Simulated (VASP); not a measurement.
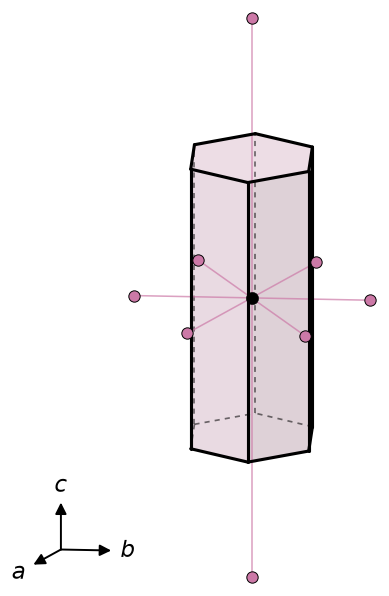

For C, coordinates from a relaxation with VASP 6.6.1, VASP Kohn-Sham DFT of a periodic cell, PBE with D3(BJ), VASP PAW PBE potentials, recommended: the Wigner–Seitz cell of the crystal's lattice, with lines to the lattice points that define its faces. All values are computed from the atomic coordinates in the standard setting (tolerance 0.002 Å).

a = 2.457 Å, b = 2.457 Å, c = 6.229 Å, α = 90.00°, β = 90.00°, γ = 120.00°; space group P6₃/mmc (No. 194).

What is the cell's combinatorial type?

A hexagonal prism: 8 faces (6 with 4 edges, 2 with 6 edges), 18 edges, 12 vertices. Its volume is that of the primitive cell, 32.6 Å³.

Which lattice vectors do the faces bisect?

| example | length (Å) | faces | edges of each | area (Å²) |
| --- | --- | --- | --- | --- |
| a + b | 2.46 | 6 | 4 | 8.8 |
| c | 6.23 | 2 | 6 | 5.2 |

Run time: the PBE+D3(BJ) cell relaxation behind this (4 atoms in its input) took 13 s on 4 MPI ranks of Intel Xeon 6975P-C (Granite Rapids). Launch command: `mpirun -np 4 vasp_std > vasp.out`. The host was shared with other jobs.

A second look at the settings:

There is a fault in the input of the VASP run above. ENCUT = 350 eV lies below the default cutoff (ENMAX) of the C potential. An incomplete basis shows most in the stress, where it acts as a false pressure (Pulay stress), and so also in a relaxed cell. The usual choice for stresses is about 1.3 times the largest ENMAX.

The run was repeated with this line in the INCAR, and nothing else changed:

```
ENCUT = 520
```

|  | first run | second run |
| --- | --- | --- |
| relaxed volume per atom (Å³) | 8.14 | 8.85 |
| relaxed length of the first cell vector (Å) | 2.457 | 2.466 |
| relaxed length of the third cell vector (Å) | 6.229 | 6.722 |

With the change the relaxed volume per atom grows by 0.71 Å³ (8.7 %). As far as this setting goes, the second run's values are the better ones. The other settings and the input cell are as before, and weren't tested.

Both runs used VASP 6.6.1, the later one in a build with local bug fixes that don't change this comparison. The second took 82 s on one core of an Intel Xeon 6975P-C, on a shared host.
